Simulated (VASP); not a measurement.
SiC: Born-charge calculation (part 1 of 2)

SiC (F-43m, 2 atoms in the cell), computed with Kohn-Sham DFT of a periodic cell, PBE, VASP PAW PBE potentials, recommended, no spin polarisation (VASP 6.6.1).

The structure derives from an entry of the Crystallography Open Database.

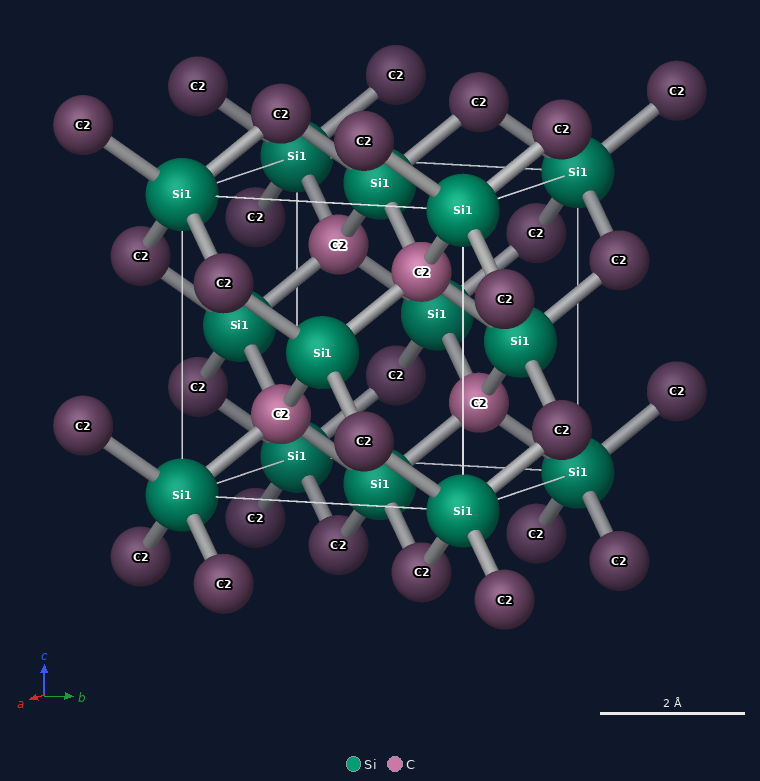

*The structure as given in the input (ball-and-stick view of the cell 4 times as large as that of the calculation, set on its symmetry axes, seen slightly off an axis; neighbours outside the cell are drawn fainter; atoms are numbered from 1 in the order of the input).*

INCAR
```
SYSTEM = SiC
  PREC = Accurate
  ENCUT = 200
  EDIFF = 1E-8
  ISMEAR = 0
  SIGMA = 0.02
  LREAL = .False.
  LASPH = .True.
  NELM = 80
  ALGO = Fast
  ISIF = 2
  LWAVE = .False.
  LCHARG = .False.
  GGA = PE
  LEPSILON = .True.
  IBRION = 8
  NSW = 1
```

KPOINTS
```
regular mesh
0
Gamma
  12 12 12
  0 0 0
```

POSCAR
```
SiC                                     
1.0
    0.0000000000      2.1111225429      2.1111225429
    2.1111225429      0.0000000000      2.1111225429
    2.1111225429      2.1111225429     -0.0000000000
  Si              C             
     1     1
Direct
     0.0000000000000000    0.0000000000000000    0.0000000000000000
     0.2500000000000000    0.2500000000000000    0.2500000000000000
```

Machine: 1 thread of Intel Xeon (Granite Rapids), 64 GiB of memory available, shared host.

Command:
```bash
cat potpaw_PBE.64/Si/POTCAR potpaw_PBE.64/C/POTCAR > POTCAR
mpirun -np 1 vasp_std > vasp.out
```

OSZICAR
```
N       E                     dE             d eps       ncg     rms          rms(c)
DAV:   1    -0.831422760426E+01   -0.83142E+01   -0.26626E+03  1312   0.410E+02
DAV:   2    -0.162157177188E+02   -0.79015E+01   -0.72494E+01  1672   0.602E+01
DAV:   3    -0.162743344958E+02   -0.58617E-01   -0.58617E-01  1376   0.574E+00
DAV:   4    -0.162743959065E+02   -0.61411E-04   -0.61411E-04  1768   0.161E-01
DAV:   5    -0.162743959229E+02   -0.16356E-07   -0.16356E-07  1360   0.201E-03    0.921E+00
RMM:   6    -0.149965155860E+02    0.12779E+01   -0.14873E+00  1152   0.829E+00    0.443E+00
RMM:   7    -0.148854466172E+02    0.11107E+00   -0.55143E-01  1152   0.526E+00    0.158E+00
RMM:   8    -0.148774484433E+02    0.79982E-02   -0.68105E-02  1152   0.204E+00    0.398E-01
RMM:   9    -0.148709695711E+02    0.64789E-02   -0.87881E-03  1152   0.694E-01    0.636E-02
RMM:  10    -0.148711453385E+02   -0.17577E-03   -0.26388E-03  1152   0.376E-01    0.783E-02
[... 104 further cycles ...]
RMM:   2    -0.109465891260E+00    0.13797E-02   -0.14334E-03  7019   0.352E-01    0.214E-01
RMM:   3    -0.109998624267E+00   -0.53273E-03   -0.58667E-04  6568   0.184E-01    0.112E-01
RMM:   4    -0.111653058181E+00   -0.16544E-02   -0.61319E-04  6595   0.176E-01    0.239E-02
RMM:   5    -0.111762654284E+00   -0.10960E-03   -0.10239E-05  7330   0.294E-02    0.239E-03
RMM:   6    -0.111789958163E+00   -0.27304E-04   -0.66784E-07  7224   0.442E-03    0.680E-04
RMM:   7    -0.111788897905E+00    0.10603E-05    0.30810E-08  7684   0.853E-04    0.725E-05
RMM:   8    -0.111790087752E+00   -0.11898E-05   -0.34998E-08  7723   0.127E-04    0.261E-05
RMM:   9    -0.111790135338E+00   -0.47586E-07   -0.66232E-08  8091   0.468E-05    0.355E-06
RMM:  10    -0.111790119030E+00    0.16308E-07   -0.97186E-09  7705   0.110E-05    0.220E-06
RMM:  11    -0.111790114252E+00    0.47785E-08   -0.26304E-09  7519   0.904E-06    0.223E-07
 Linear response finished
```

Parts of OUTCAR
```
SYSTEM = SiC
   PREC = Accurate
   ENCUT = 200
   EDIFF = 1E-8
   ISMEAR = 0
   LREAL = .False.
   LASPH = .True.
   NELM = 80
   ISIF = 2
   GGA = PE
   LEPSILON = .True.
   IBRION = 8
   NSW = 1

 ion  position               nearest neighbor table
   1  0.000  0.000  0.000-   2 1.83   2 1.83   2 1.83   2 1.83
   2  0.250  0.250  0.250-   1 1.83   1 1.83   1 1.83   1 1.83

  LATTYP: Found a face centered cubic cell.
 ALAT       =     4.2222450858

  Lattice vectors:

 A1 = (   0.0000000000,   2.1111225429,   2.1111225429)
 A2 = (   2.1111225429,   0.0000000000,   2.1111225429)
 A3 = (   2.1111225429,   2.1111225429,   0.0000000000)

Analysis of symmetry for initial positions (statically):
=====================================================================
 Subroutine PRICEL returns:
 Original cell was already a primitive cell.

 Routine SETGRP: Setting up the symmetry group for a
 face centered cubic supercell.

 Subroutine GETGRP returns: Found 24 space group operations
 (whereof 24 operations were pure point group operations)
 out of a pool of 48 trial point group operations.

The static configuration has the point symmetry T_d .

Analysis of symmetry for dynamics (positions and initial velocities):
=====================================================================
 Subroutine PRICEL returns:
 Original cell was already a primitive cell.

 Routine SETGRP: Setting up the symmetry group for a
 face centered cubic supercell.

 Subroutine GETGRP returns: Found 24 space group operations
 (whereof 24 operations were pure point group operations)
 out of a pool of 48 trial point group operations.

The dynamic configuration has the point symmetry T_d .

 Subroutine INISYM returns: Found 24 space group operations
 (whereof 24 operations are pure point group operations),
 and found     1 'primitive' translations

----------------------------------------------------------------------------------------

                                     Primitive cell

  volume of cell :      18.8179

  direct lattice vectors                    reciprocal lattice vectors
     0.000000000  2.111122543  2.111122543    -0.236840823  0.236840823  0.236840823
     2.111122543  0.000000000  2.111122543     0.236840823 -0.236840823  0.236840823
     2.111122543  2.111122543  0.000000000     0.236840823  0.236840823 -0.236840823

  length of vectors
     2.985578132  2.985578132  2.985578132     0.410220338  0.410220338  0.410220338

  position of ions in fractional coordinates (direct lattice)
     0.000000000  0.000000000  0.000000000
     0.250000000  0.250000000  0.250000000

  ion indices of the primitive-cell ions
   primitive index   ion index
                 1           1
                 2           2

----------------------------------------------------------------------------------------

 KPOINTS: regular mesh

Automatic generation of k-mesh.
 Grid dimensions read from file:
 generate k-points for:   12   12   12

 Generating k-lattice:

  Cartesian coordinates                     Fractional coordinates (reciprocal lattice)
    -0.019736735  0.019736735  0.019736735     0.083333333  0.000000000  0.000000000
     0.019736735 -0.019736735  0.019736735     0.000000000  0.083333333  0.000000000
     0.019736735  0.019736735 -0.019736735     0.000000000  0.000000000  0.083333333

  Length of vectors
     0.034185028  0.034185028  0.034185028

  Shift w.r.t. Gamma in fractional coordinates (k-lattice)
     0.000000000  0.000000000  0.000000000

 Subroutine IBZKPT returns following result:
 ===========================================

 Found     72 irreducible k-points:

 Following reciprocal coordinates:
            Coordinates               Weight
  0.000000  0.000000  0.000000      1.000000
  0.083333  0.000000  0.000000      8.000000
  0.166667  0.000000  0.000000      8.000000
  0.250000  0.000000  0.000000      8.000000
  0.333333  0.000000  0.000000      8.000000
  0.416667  0.000000  0.000000      8.000000
  0.500000  0.000000  0.000000      4.000000
  0.083333  0.083333  0.000000      6.000000
  0.166667  0.083333  0.000000     24.000000
  0.250000  0.083333  0.000000     24.000000
  0.333333  0.083333  0.000000     24.000000
  0.416667  0.083333  0.000000     24.000000
  0.500000  0.083333  0.000000     24.000000
 -0.416667  0.083333  0.000000     24.000000
 -0.333333  0.083333  0.000000     24.000000
 -0.250000  0.083333  0.000000     24.000000
 -0.166667  0.083333  0.000000     24.000000
 -0.083333  0.083333  0.000000     12.000000
  0.166667  0.166667  0.000000      6.000000
  0.250000  0.166667  0.000000     24.000000
  0.333333  0.166667  0.000000     24.000000
  0.416667  0.166667  0.000000     24.000000
  0.500000  0.166667  0.000000     24.000000
 -0.416667  0.166667  0.000000     24.000000
 [... further k-points ...]
   k-points           NKPTS =     72   k-points in BZ     NKDIM =     72   number of bands    NBANDS=      8
   number of dos      NEDOS =    301   number of ions     NIONS =      2
   total plane-waves  NPLWV =   2744
   dimension x,y,z NGX =    14 NGY =   14 NGZ =   14
   dimension x,y,z NGXF=    28 NGYF=   28 NGZF=   28
   ions per type =               1   1
   NGX,Y,Z   is equivalent  to a cutoff of   7.80,  7.80,  7.80 a.u.
   NGXF,Y,Z  is equivalent  to a cutoff of  15.59, 15.59, 15.59 a.u.
 SYSTEM =  SiC
   PREC   = accura    normal or accurate (medium, high low for compatibility)
   ISTART =      0    job   : 0-new  1-cont  2-samecut
   ICHARG =      2    charge: 1-file 2-atom 10-const
   ISPIN  =      1    spin polarized calculation?
   LNONCOLLINEAR =      F non collinear calculations
   LSORBIT =      F    spin-orbit coupling
   LASPH  =      T    aspherical Exc in radial PAW
   ENCUT  =  200.0 eV  14.70 Ry    3.83 a.u.   3.44  3.44  3.44*2*pi/ulx,y,z
   NELM   =     80;   NELMIN=  2; NELMDL= -5     # of ELM steps
   EDIFF  = 0.1E-07   stopping-criterion for ELM
   LREAL  =      F    real-space projection
   EDIFFG = 0.1E-06   stopping-criterion for IOM
   NSW    =      1    number of steps for IOM
   IBRION =      8    ionic relax: 0-MD 1-quasi-New 2-CG
   NFREE  =      0    steps in history (QN), initial steepest desc. (CG)
   ISIF   =      2    stress and relaxation
   ISYM   =      2    0-nonsym 1-usesym 2-fastsym
   POTIM  = 0.5000    time-step for ionic-motion
   TEBEG  =    0.0;   TEEND  =   0.0 temperature during run
   PSTRESS=    0.0 pullay stress
   NELECT =       8.0000    total number of electrons
   NUPDOWN=      -1.0000    fix difference up-down
   EMIN   =  10.00;   EMAX   =-10.00  energy-range for DOS
   EFERMI =   0.00;   METHOD = LEGACY
   ISMEAR =     0;   SIGMA  =   0.02  broadening in eV -4-tet -1-fermi 0-gaus
   EFERMI_NEDOS =   21; number of points for ismear=-14 and -15
   IALGO  =     68    algorithm
   IMIX   =      4    mixing-type and parameters
     AMIX     =   0.40;   BMIX     =  1.00
     AMIX_MAG =   1.60;   BMIX_MAG =  1.00
  volume/ion in A,a.u.               =       9.41        63.49
  Fermi-wavevector in a.u.,A,eV,Ry     =   1.230972  2.326199 20.616788  1.515291
  Thomas-Fermi vector in A             =   2.365799
   LORBIT       =      0    0 simple, 1 ext, 2 COOP (PROOUT), +10 PAW based schemes
   GGA     = PE    functional components
   LHFCALC =     F    Hartree Fock is set to
   AEXX    =    0.0000 exact exchange contribution
   IVDW    =     0    specifies the selected vdW correction
   LEPSILON=     T    determine dielectric tensor
   LRPA    =     F    only Hartree local field effects (RPA)
 non-spin polarized calculation
 RMM-DIIS sequential band-by-band and
 Gauss-broadening in eV      SIGMA  =   0.02
  energy-cutoff  :      200.00
  volume of cell :       18.82
 maximum number of plane-waves:       129
 NGX is ok and might be reduce to    14
   NGX =  7   NGY =  7   NGZ =  7

--------------------------------------- Ionic step        1  -------------------------------------------

 number of electron       8.0000001 magnetization

 E-fermi :   9.6341     XC(G=0): -11.7951     alpha+bet :-18.0716

 val. band max:        9.5178491575   @ k =   0.0000   0.0000   0.0000
 cond. band min:      10.5011041067   @ k =   0.5000   0.5000   0.0000
 fundamental gap:      0.9832549492
 Fermi energy:         9.6340910084

 k-point     1 :       0.0000    0.0000    0.0000
  band No.  band energies     occupation
      1      -7.0967      2.00000
      2       9.5178      2.00000
      3       9.5178      2.00000
      4       9.5178      2.00000
      5      16.2912      0.00000
      6      17.2788      0.00000
      7      17.2788      0.00000
      8      17.2788      0.00000

 k-point     2 :       0.0833    0.0000    0.0000
  band No.  band energies     occupation
      1      -6.9514      2.00000
      2       8.5898      2.00000
      3       9.3248      2.00000
      4       9.3248      2.00000
      5      16.4949      0.00000
      6      17.4723      0.00000
      7      17.4723      0.00000
      8      17.5355      0.00000

 k-point     3 :       0.1667    0.0000    0.0000
  band No.  band energies     occupation
      1      -6.5181      2.00000
      2       6.8070      2.00000
      3       9.0716      2.00000
      4       9.0716      2.00000
      5      16.3274      0.00000
      6      17.8375      0.00000
      7      17.8375      0.00000
      8      18.6260      0.00000
```

(Continued in part 2 of 2.)

The VASP run behind this (2 atoms in its input) took 22 s of wall time on one MPI rank of Intel Xeon 6975P-C (Granite Rapids). The machine was shared with other jobs, which can slow a run.

A closer look at the VASP input:

A setting needs another look in the VASP run above. ENCUT = 200 eV lies below the default cutoff (ENMAX) of the C potential. An incomplete basis shows most in the stress, where it acts as a false pressure (Pulay stress), and so also in a relaxed cell. The usual choice for stresses is about 1.3 times the largest ENMAX.

The run was repeated with this line in the INCAR, all else as before:

```
ENCUT = 520
```

|  | first run | second run |
| --- | --- | --- |
| gap on the k mesh (eV) | 0.98 | 1.26 |
| electronic dielectric constant, mean of the diagonal | 6.91 | 6.76 |
| largest Born charge in size, mean of the diagonal (e) | 2.70 | 2.76 |
| highest mode of the calculated cell (cm⁻¹) | 909 | 876 |

With the change the gap rises by 0.28 eV and the highest mode falls by 33 cm⁻¹ (3.6 %). As far as this setting goes, the second run's values are the better ones. The other settings and the input cell are as before, and weren't tested.

Both runs used VASP 6.6.1, the later one in a build with local bug fixes that don't change this comparison. The second took 98 s on one core of an Intel Xeon 6975P-C, on a shared host.
